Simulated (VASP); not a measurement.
# Sb: geometry relaxation (part 4 of 4)

Sb (slab, 7 atoms in the cell); Kohn-Sham DFT of a periodic cell, PBE, VASP PAW PBE potentials, materialsproject, no spin polarisation (VASP 6.6.1); cutoff 600 eV, 7×7×1 k-mesh, fermi-dirac of 0.05 eV. The structure derives from an entry of the Crystallography Open Database. It belongs to a series of runs on one base structure; here: pseudo_set = materialsproject; the (0 0 1) slab of Sb, cut from the database cell, not relaxed.

Geometry of the input (Å; fractional positions):
```
3.3690  -0.0000  0.0000
-1.6845  2.9176  0.0000
0.0000  0.0000  30.9900
Sb 0.6667  0.3333  0.2420
Sb 0.3333  0.6667  0.3280
Sb 0.6667  0.3333  0.4140
Sb 0.3333  0.6667  0.5000
Sb 0.6667  0.3333  0.5860
Sb 0.3333  0.6667  0.6720
Sb 0.6667  0.3333  0.7580
```

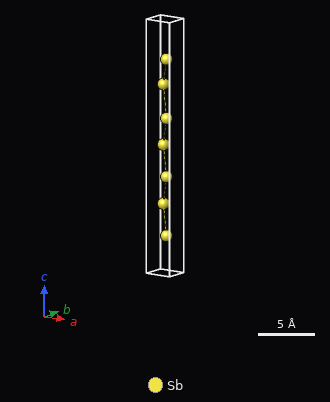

The geometry at step 8, counting from 0 (ball-and-stick view of the cell of the calculation, with the vacuum cut short, seen slightly off an axis).

**Parts of OUTCAR, continued**
```
 k-point     1 :       0.0000    0.0000    0.0000
  band No.  band energies     occupation
      1      -9.2993      2.00000
      2      -9.0432      2.00000
      3      -8.7031      2.00000
      4      -7.8762      2.00000
      5      -6.9546      2.00000
      6      -6.1630      2.00000
      7      -5.5007      2.00000
      8      -1.6940      2.00000
      9      -0.5434      2.00000
     10       0.8798      2.00000
     11       2.7458      2.00000
     12       4.6719      0.00000
     13       6.2076      0.00000
     14       7.1654      0.00000
     15       7.1654      0.00000
     16       7.3696      0.00000
     17       7.3696      0.00000
     18       7.4301      0.00000
     19       7.6029      0.00000
     20       7.6029      0.00000
     21       7.6461      0.00000

 k-point     2 :       0.1429   -0.0000    0.0000
  band No.  band energies     occupation
      1      -8.9411      2.00000
      2      -8.6854      2.00000
      3      -8.3469      2.00000
      4      -7.5253      2.00000
      5      -6.6129      2.00000
      6      -5.8331      2.00000
      7      -5.1872      2.00000
      8      -1.3321      2.00000
      9      -0.2099      2.00000
     10       1.1707      2.00000
     11       2.9371      2.00000
     12       4.4703      0.00000
     13       4.5601      0.00000
     14       4.8330      0.00000
     15       5.1526      0.00000
     16       5.9272      0.00000
     17       6.0090      0.00000
     18       6.1294      0.00000
     19       6.3736      0.00000
     20       6.6737      0.00000
     21       6.7637      0.00000

 k-point     3 :       0.2857    0.0000    0.0000
  band No.  band energies     occupation
      1      -7.8847      2.00000
      2      -7.6318      2.00000
      3      -7.3010      2.00000
      4      -6.5031      2.00000
      5      -5.6347      2.00000
      6      -4.9131      2.00000
      7      -4.3504      2.00000
      8      -0.3383      2.00000
      9       0.3587      2.00000
     10       0.8908      2.00000
     11       1.0510      2.00000
     12       1.4352      2.00000
     13       1.7365      2.00000
     14       2.6022      2.00000
     15       2.7718      2.00000
     16       3.5877      1.95871
     17       3.9972      0.02603
     18       4.3523      0.00002
     19       4.8184      0.00000
     20       5.0849      0.00000
     21       5.4193      0.00000

 k-point     4 :       0.4286    0.0000    0.0000
  band No.  band energies     occupation
      1      -6.2826      2.00000
      2      -6.0466      2.00000
      3      -5.7519      2.00000
      4      -5.0698      2.00000
      5      -4.4745      2.00000
      6      -4.1291      2.00000
      7      -4.0245      2.00000
      8      -1.4914      2.00000
      9      -1.3554      2.00000
     10      -1.0011      2.00000
     11      -0.8388      2.00000
     12      -0.1651      2.00000
     13       0.5196      2.00000
     14       1.1827      2.00000
     15       1.4830      2.00000
     16       2.5894      2.00000
     17       3.8114      0.70220
     18       4.0806      0.00496
     19       4.3537      0.00002
     20       4.5920      0.00000
     21       4.6978      0.00000

 k-point     5 :       0.1429    0.1429    0.0000
  band No.  band energies     occupation
      1      -8.2326      2.00000
      2      -7.9784      2.00000
      3      -7.6443      2.00000
      4      -6.8366      2.00000
      5      -5.9493      2.00000
      6      -5.2020      2.00000
      7      -4.6017      2.00000
      8      -0.6363      2.00000
      9       0.3704      2.00000
     10       1.5005      2.00000
     11       2.3727      2.00000
     12       2.5032      2.00000
     13       2.8067      2.00000
     14       3.3460      1.99967
     15       3.4406      1.99778
     16       3.6490      1.86619
     17       3.7230      1.52082
     18       4.0457      0.00994
     19       4.9596      0.00000
     20       5.0676      0.00000
     21       5.5770      0.00000

 k-point     6 :       0.2857    0.1429    0.0000
  band No.  band energies     occupation
      1      -6.8718      2.00000
      2      -6.6256      2.00000
      3      -6.3100      2.00000
      4      -5.5587      2.00000
      5      -4.7864      2.00000
      6      -4.1974      2.00000
      7      -3.8174      2.00000
      8      -0.4111      2.00000
      9      -0.3599      2.00000
     10      -0.1067      2.00000
     11       0.3858      2.00000
     12       0.8669      2.00000
     13       1.0898      2.00000
     14       1.6772      2.00000
     15       1.7194      2.00000
     16       2.1397      2.00000
     17       2.8218      2.00000
     18       2.9683      2.00000
     19       3.3832      1.99930
     20       3.5201      1.98917
     21       4.0457      0.00995

 k-point     7 :       0.4286    0.1429    0.0000
  band No.  band energies     occupation
      1      -5.4999      2.00000
      2      -5.2874      2.00000
      3      -5.0418      2.00000
      4      -4.5227      2.00000
      5      -4.3198      2.00000
      6      -4.1998      2.00000
      7      -4.1554      2.00000
      8      -1.4822      2.00000
      9      -1.3177      2.00000
     10      -1.0018      2.00000
     11      -0.6758      2.00000
     12      -0.4800      2.00000
     13       0.1481      2.00000
     14       0.7965      2.00000
     15       1.8936      2.00000
     16       2.0349      2.00000
     17       2.3916      2.00000
     18       2.4870      2.00000
     19       3.1303      2.00000
     20       3.4467      1.99749
     21       3.9359      0.08600

 k-point     8 :       0.2857    0.2857    0.0000
  band No.  band energies     occupation
      1      -5.3744      2.00000
      2      -5.1602      2.00000
      3      -4.9129      2.00000
      4      -4.3752      2.00000
      5      -4.0489      2.00000
      6      -3.8934      2.00000
      7      -3.8751      2.00000
      8      -0.6663      2.00000
      9      -0.5112      2.00000
     10      -0.4273      2.00000
     11      -0.2632      2.00000
     12      -0.1311      2.00000
     13      -0.0079      2.00000
     14       0.4265      2.00000
     15       0.7955      2.00000
     16       1.1668      2.00000
     17       1.3373      2.00000
     18       1.9713      2.00000
     19       2.0976      2.00000
     20       2.4277      2.00000
     21       2.8193      2.00000

------------------------ aborting loop because EDIFF is reached ----------------------------------------

 vacuum level on the upper side and lower side of the slab       (xc-potential included)        -0.067         0.012

  FORCE on cell =-STRESS in cart. coord.  units (eV):
  Direction    XX          YY          ZZ          XY          YZ          ZX
  --------------------------------------------------------------------------------------
  Ewald    4273.29603  4273.29603 -5081.72964    -0.00000    -0.00000     0.00000
  Hartree  4521.92702  4521.92702 -4511.00895     0.00000     0.00000     0.00000
  E(xc)    -139.40329  -139.40329  -139.84293    -0.00000     0.00000    -0.00000
  Local   -9337.55410 -9337.55410  9051.89915     0.00000     0.00000    -0.00000
  n-local   583.72783   573.51463   578.69914    25.03185    -0.27476    -0.31568
  augment  -121.83021  -121.83021  -121.76826    -0.00000     0.00000    -0.00000
  Kinetic   256.40443   219.63333   232.96498    54.97505    -0.57274    -0.64998
  Fock        0.00000     0.00000     0.00000     0.00000     0.00000     0.00000
  -------------------------------------------------------------------------------------
  Total        3.4884805      3.4884805     -0.3736038      0.0000000     -0.0000000      0.0000000
  in kB       18.3481638     18.3481638     -1.9650227      0.0000000     -0.0000000      0.0000000
  external PRESSURE =      11.5771016 kB  Pullay stress =       0.0000000 kB

 VOLUME and BASIS-vectors are now :
 -----------------------------------------------------------------------------
  energy-cutoff  :      600.00
  volume of cell :      304.62
      direct lattice vectors                 reciprocal lattice vectors
     3.369000179  0.000000000  0.000000000     0.296823968  0.171371398  0.000000000
    -1.684500090  2.917639741  0.000000000     0.000000000  0.342742795  0.000000000
     0.000000000  0.000000000 30.990000000     0.000000000  0.000000000  0.032268474

 POSITION                                       TOTAL-FORCE (eV/Angst)
 -----------------------------------------------------------------------------------
      1.68450      0.97255      7.50000         0.000000     -0.000000      0.341338
      0.00000      1.94509     10.16500        -0.000000     -0.000000     -0.520926
      1.68450      0.97255     12.83000         0.000000     -0.000000      0.179383
      0.00000      1.94509     15.52384         0.000000      0.000000     -0.009781
      1.68450      0.97255     18.12581         0.000000     -0.000000      0.006309
      0.00000      1.94509     21.01574        -0.000000     -0.000000     -0.004006
      1.68450      0.97255     23.49848         0.000000      0.000000      0.007682
 -----------------------------------------------------------------------------------
    total drift:                               -0.000000      0.000000     -0.000493

  FREE ENERGIE OF THE ION-ELECTRON SYSTEM (eV)
  ---------------------------------------------------
  free  energy   TOTEN  =       -26.6050408600 eV

  energy  without entropy=      -26.5805897628  energy(sigma->0) =      -26.59281531

 reached required accuracy - stopping structural energy minimisation

 vacuum level on the upper side and lower side of the slab         7.710         7.755
```

**CONTCAR**
```
Sb
   1.00000000000000
     3.3690001795000000    0.0000000000000000    0.0000000000000000
    -1.6845000897000000    2.9176397407999999    0.0000000000000000
     0.0000000000000000    0.0000000000000000   30.9899999999999984
  Sb
     7
Selective dynamics
Direct
     0.6666666667000030    0.3333333333999988    0.2420135528000031   F   F   F
     0.3333333332999970    0.6666666666000012    0.3280090351999974   F   F   F
     0.6666666667000030    0.3333333333999988    0.4140045175999987   F   F   F
     0.3333333332999970    0.6666666666000012    0.5009305857144207   T   T   T
     0.6666666667000030    0.3333333333999988    0.5848921817986124   T   T   T
     0.3333333332999970    0.6666666666000012    0.6781458961459651   T   T   T
     0.6666666667000030    0.3333333333999988    0.7582601512170725   T   T   T

  0.00000000E+00  0.00000000E+00  0.00000000E+00
  0.00000000E+00  0.00000000E+00  0.00000000E+00
  0.00000000E+00  0.00000000E+00  0.00000000E+00
  0.00000000E+00  0.00000000E+00  0.00000000E+00
  0.00000000E+00  0.00000000E+00  0.00000000E+00
  0.00000000E+00  0.00000000E+00  0.00000000E+00
  0.00000000E+00  0.00000000E+00  0.00000000E+00
```

**Trajectory as extended XYZ (Å, eV, eV/Å), 16 frames, from step=0 to step=15**
```
7
Lattice="3.3690 0.0000 0.0000 -1.6845 2.9176 0.0000 0.0000 0.0000 30.9900" Properties=species:S:1:pos:R:3:forces:R:3 step=0 energy=-26.54627
Sb    1.6845    0.9725    7.5000    0.0000   0.0000   0.3545
Sb    0.0000    1.9451   10.1650    0.0000   0.0000  -0.5513
Sb    1.6845    0.9725   12.8300    0.0000   0.0000   0.1970
Sb    0.0000    1.9451   15.4950    0.0000   0.0000   0.0001
Sb    1.6845    0.9725   18.1600    0.0000   0.0000  -0.1975
Sb    0.0000    1.9451   20.8250    0.0000   0.0000   0.5520
Sb    1.6845    0.9725   23.4900    0.0000   0.0000  -0.3546
7
Lattice="3.3690 0.0000 0.0000 -1.6845 2.9176 0.0000 0.0000 0.0000 30.9900" Properties=species:S:1:pos:R:3:forces:R:3 step=1 energy=-26.56717
Sb    1.6845    0.9725    7.5000    0.0000   0.0000   0.3538
Sb    0.0000    1.9451   10.1650    0.0000   0.0000  -0.5515
Sb    1.6845    0.9725   12.8300    0.0000   0.0000   0.1890
Sb    0.0000    1.9451   15.4950    0.0000   0.0000   0.0121
Sb    1.6845    0.9725   18.1505    0.0000   0.0000  -0.1606
Sb    0.0000    1.9451   20.8516    0.0000   0.0000   0.4599
Sb    1.6845    0.9725   23.4729    0.0000   0.0000  -0.3026
7
Lattice="3.3690 0.0000 0.0000 -1.6845 2.9176 0.0000 0.0000 0.0000 30.9900" Properties=species:S:1:pos:R:3:forces:R:3 step=2 energy=-26.60179
Sb    1.6845    0.9725    7.5000    0.0000   0.0000   0.3461
Sb    0.0000    1.9451   10.1650    0.0000   0.0000  -0.5440
Sb    1.6845    0.9725   12.8300    0.0000   0.0000   0.1636
Sb    0.0000    1.9451   15.4950    0.0000   0.0000   0.0317
Sb    1.6845    0.9725   18.1219    0.0000   0.0000  -0.0683
Sb    0.0000    1.9451   20.9315    0.0000   0.0000   0.0660
Sb    1.6845    0.9725   23.4216    0.0000   0.0000   0.0050
7
Lattice="3.3690 0.0000 0.0000 -1.6845 2.9176 0.0000 0.0000 0.0000 30.9900" Properties=species:S:1:pos:R:3:forces:R:3 step=3 energy=-26.60211
Sb    1.6845    0.9725    7.5000    0.0000   0.0000   0.3448
Sb    0.0000    1.9451   10.1650    0.0000   0.0000  -0.5435
Sb    1.6845    0.9725   12.8300    0.0000   0.0000   0.1608
Sb    0.0000    1.9451   15.4950    0.0000   0.0000   0.0323
Sb    1.6845    0.9725   18.1179    0.0000   0.0000  -0.0571
Sb    0.0000    1.9451   20.9427    0.0000   0.0000  -0.0084
Sb    1.6845    0.9725   23.4144    0.0000   0.0000   0.0711
7
Lattice="3.3690 0.0000 0.0000 -1.6845 2.9176 0.0000 0.0000 0.0000 30.9900" Properties=species:S:1:pos:R:3:forces:R:3 step=4 energy=-26.60217
Sb    1.6845    0.9725    7.5000    0.0000   0.0000   0.3453
Sb    0.0000    1.9451   10.1650    0.0000   0.0000  -0.5437
Sb    1.6845    0.9725   12.8300    0.0000   0.0000   0.1613
Sb    0.0000    1.9451   15.4950    0.0000   0.0000   0.0325
Sb    1.6845    0.9725   18.1190    0.0000   0.0000  -0.0607
Sb    0.0000    1.9451   20.9396    0.0000   0.0000   0.0136
Sb    1.6845    0.9725   23.4164    0.0000   0.0000   0.0516
7
Lattice="3.3690 0.0000 0.0000 -1.6845 2.9176 0.0000 0.0000 0.0000 30.9900" Properties=species:S:1:pos:R:3:forces:R:3 step=5 energy=-26.60270
Sb    1.6845    0.9725    7.5000    0.0000   0.0000   0.3450
Sb    0.0000    1.9451   10.1650    0.0000   0.0000  -0.5413
Sb    1.6845    0.9725   12.8300    0.0000   0.0000   0.1596
Sb    0.0000    1.9451   15.4976    0.0000   0.0000   0.0179
Sb    1.6845    0.9725   18.1139    0.0000   0.0000  -0.0416
Sb    0.0000    1.9451   20.9413    0.0000   0.0000   0.0191
Sb    1.6845    0.9725   23.4201    0.0000   0.0000   0.0413
7
Lattice="3.3690 0.0000 0.0000 -1.6845 2.9176 0.0000 0.0000 0.0000 30.9900" Properties=species:S:1:pos:R:3:forces:R:3 step=6 energy=-26.60331
Sb    1.6845    0.9725    7.5000    0.0000   0.0000   0.3454
Sb    0.0000    1.9451   10.1650    0.0000   0.0000  -0.5351
Sb    1.6845    0.9725   12.8300    0.0000   0.0000   0.1535
Sb    0.0000    1.9451   15.5047    0.0000   0.0000  -0.0237
Sb    1.6845    0.9725   18.1002    0.0000   0.0000   0.0111
Sb    0.0000    1.9451   20.9458    0.0000   0.0000   0.0345
Sb    1.6845    0.9725   23.4303    0.0000   0.0000   0.0143
7
Lattice="3.3690 0.0000 0.0000 -1.6845 2.9176 0.0000 0.0000 0.0000 30.9900" Properties=species:S:1:pos:R:3:forces:R:3 step=7 energy=-26.60354
Sb    1.6845    0.9725    7.5000    0.0000   0.0000   0.3451
Sb    0.0000    1.9451   10.1650    0.0000   0.0000  -0.5362
Sb    1.6845    0.9725   12.8300    0.0000   0.0000   0.1511
Sb    0.0000    1.9451   15.5030    0.0000   0.0000  -0.0153
Sb    1.6845    0.9725   18.0992    0.0000   0.0000   0.0136
Sb    0.0000    1.9451   20.9509    0.0000   0.0000   0.0242
Sb    1.6845    0.9725   23.4338    0.0000   0.0000   0.0175
7
Lattice="3.3690 0.0000 0.0000 -1.6845 2.9176 0.0000 0.0000 0.0000 30.9900" Properties=species:S:1:pos:R:3:forces:R:3 step=8 energy=-26.60376
Sb    1.6845    0.9725    7.5000    0.0000   0.0000   0.3450
Sb    0.0000    1.9451   10.1650    0.0000   0.0000  -0.5377
Sb    1.6845    0.9725   12.8300    0.0000   0.0000   0.1474
Sb    0.0000    1.9451   15.5006    0.0000   0.0000  -0.0052
Sb    1.6845    0.9725   18.0978    0.0000   0.0000   0.0170
Sb    0.0000    1.9451   20.9578    0.0000   0.0000   0.0109
Sb    1.6845    0.9725   23.4386    0.0000   0.0000   0.0226
7
Lattice="3.3690 0.0000 0.0000 -1.6845 2.9176 0.0000 0.0000 0.0000 30.9900" Properties=species:S:1:pos:R:3:forces:R:3 step=9 energy=-26.60392
Sb    1.6845    0.9725    7.5000    0.0000   0.0000   0.3446
Sb    0.0000    1.9451   10.1650    0.0000   0.0000  -0.5406
Sb    1.6845    0.9725   12.8300    0.0000   0.0000   0.1403
Sb    0.0000    1.9451   15.4960    0.0000   0.0000   0.0153
Sb    1.6845    0.9725   18.0950    0.0000   0.0000   0.0237
Sb    0.0000    1.9451   20.9716    0.0000   0.0000  -0.0161
Sb    1.6845    0.9725   23.4482    0.0000   0.0000   0.0329
7
Lattice="3.3690 0.0000 0.0000 -1.6845 2.9176 0.0000 0.0000 0.0000 30.9900" Properties=species:S:1:pos:R:3:forces:R:3 step=10 energy=-26.60411
Sb    1.6845    0.9725    7.5000    0.0000   0.0000   0.3445
Sb    0.0000    1.9451   10.1650    0.0000   0.0000  -0.5406
Sb    1.6845    0.9725   12.8300    0.0000   0.0000   0.1411
Sb    0.0000    1.9451   15.4960    0.0000   0.0000   0.0203
Sb    1.6845    0.9725   18.0967    0.0000   0.0000   0.0218
Sb    0.0000    1.9451   20.9751    0.0000   0.0000  -0.0040
Sb    1.6845    0.9725   23.4558    0.0000   0.0000   0.0169
7
Lattice="3.3690 0.0000 0.0000 -1.6845 2.9176 0.0000 0.0000 0.0000 30.9900" Properties=species:S:1:pos:R:3:forces:R:3 step=11 energy=-26.60426
Sb    1.6845    0.9725    7.5000    0.0000   0.0000   0.3449
Sb    0.0000    1.9451   10.1650    0.0000   0.0000  -0.5410
Sb    1.6845    0.9725   12.8300    0.0000   0.0000   0.1418
Sb    0.0000    1.9451   15.4960    0.0000   0.0000   0.0292
Sb    1.6845    0.9725   18.0998    0.0000   0.0000   0.0182
Sb    0.0000    1.9451   20.9814    0.0000   0.0000   0.0174
Sb    1.6845    0.9725   23.4696    0.0000   0.0000  -0.0105
7
Lattice="3.3690 0.0000 0.0000 -1.6845 2.9176 0.0000 0.0000 0.0000 30.9900" Properties=species:S:1:pos:R:3:forces:R:3 step=12 energy=-26.60450
Sb    1.6845    0.9725    7.5000    0.0000   0.0000   0.3443
Sb    0.0000    1.9451   10.1650    0.0000   0.0000  -0.5378
Sb    1.6845    0.9725   12.8300    0.0000   0.0000   0.1485
Sb    0.0000    1.9451   15.5006    0.0000   0.0000   0.0225
Sb    1.6845    0.9725   18.1041    0.0000   0.0000   0.0163
Sb    0.0000    1.9451   20.9871    0.0000   0.0000   0.0138
Sb    1.6845    0.9725   23.4744    0.0000   0.0000  -0.0075
7
Lattice="3.3690 0.0000 0.0000 -1.6845 2.9176 0.0000 0.0000 0.0000 30.9900" Properties=species:S:1:pos:R:3:forces:R:3 step=13 energy=-26.60496
Sb    1.6845    0.9725    7.5000    0.0000   0.0000   0.3426
Sb    0.0000    1.9451   10.1650    0.0000   0.0000  -0.5278
Sb    1.6845    0.9725   12.8300    0.0000   0.0000   0.1677
Sb    0.0000    1.9451   15.5146    0.0000   0.0000   0.0023
Sb    1.6845    0.9725   18.1172    0.0000   0.0000   0.0101
Sb    0.0000    1.9451   21.0043    0.0000   0.0000   0.0033
Sb    1.6845    0.9725   23.4889    0.0000   0.0000   0.0019
7
Lattice="3.3690 0.0000 0.0000 -1.6845 2.9176 0.0000 0.0000 0.0000 30.9900" Properties=species:S:1:pos:R:3:forces:R:3 step=14 energy=-26.60471
Sb    1.6845    0.9725    7.5000    0.0000   0.0000   0.3393
Sb    0.0000    1.9451   10.1650    0.0000   0.0000  -0.5079
Sb    1.6845    0.9725   12.8300    0.0000   0.0000   0.2011
Sb    0.0000    1.9451   15.5425    0.0000   0.0000  -0.0335
Sb    1.6845    0.9725   18.1433    0.0000   0.0000  -0.0016
Sb    0.0000    1.9451   21.0388    0.0000   0.0000  -0.0182
Sb    1.6845    0.9725   23.5179    0.0000   0.0000   0.0208
7
Lattice="3.3690 0.0000 0.0000 -1.6845 2.9176 0.0000 0.0000 0.0000 30.9900" Properties=species:S:1:pos:R:3:forces:R:3 step=15 energy=-26.60504
Sb    1.6845    0.9725    7.5000    0.0000   0.0000   0.3413
Sb    0.0000    1.9451   10.1650    0.0000   0.0000  -0.5209
Sb    1.6845    0.9725   12.8300    0.0000   0.0000   0.1794
Sb    0.0000    1.9451   15.5238    0.0000   0.0000  -0.0098
Sb    1.6845    0.9725   18.1258    0.0000   0.0000   0.0063
Sb    0.0000    1.9451   21.0157    0.0000   0.0000  -0.0040
Sb    1.6845    0.9725   23.4985    0.0000   0.0000   0.0077
```

Cost: the PBE relaxation behind this (7 atoms in its input) took 19 min on one MPI rank of Intel Xeon Platinum 8488C (Sapphire Rapids). The command was `mpirun -np 1 vasp_std > vasp.out`. The host was shared with other jobs.

A second look at the settings:

The output of the VASP run above holds a warning:

```
Your highest band is occupied at some k-points! Unless you are
performing a calculation for an insulator or semiconductor, without
unoccupied bands, you have included TOO FEW BANDS!! Please increase
the parameter NBANDS in file INCAR to ensure that the highest band
is unoccupied at all k-points. It is always recommended to include
a few unoccupied bands to accelerate the convergence of
molecular-dynamics runs (even for insulators or semiconductors),
since the presence of unoccupied bands improves wavefunction
prediction and helps to suppress 'band-crossings'.
```

With 21 bands the highest one wasn't always empty. A run without an empty band can't tell whether further states should be occupied, and if they should, its results are off.

The run was repeated with this line in the INCAR, and nothing else changed:

```
NBANDS = 30
```

The warning no longer appears.

|  | first run | second run |
| --- | --- | --- |
| energy per atom, σ → 0 (eV) | -3.7990 | -3.8157 |
| pressure (GPa) | 1.16 | 0.66 |

With the change the energy per atom falls by 0.0167 eV and the pressure falls by 0.50 GPa. As far as this setting goes, the second run's values are the better ones. The other settings and the input cell are as before, and weren't tested.

Both runs used VASP 6.6.1, the later one in a build with local bug fixes that don't change this comparison. The second took 15 min on one core of an Intel Xeon 6975P-C, on a shared host.
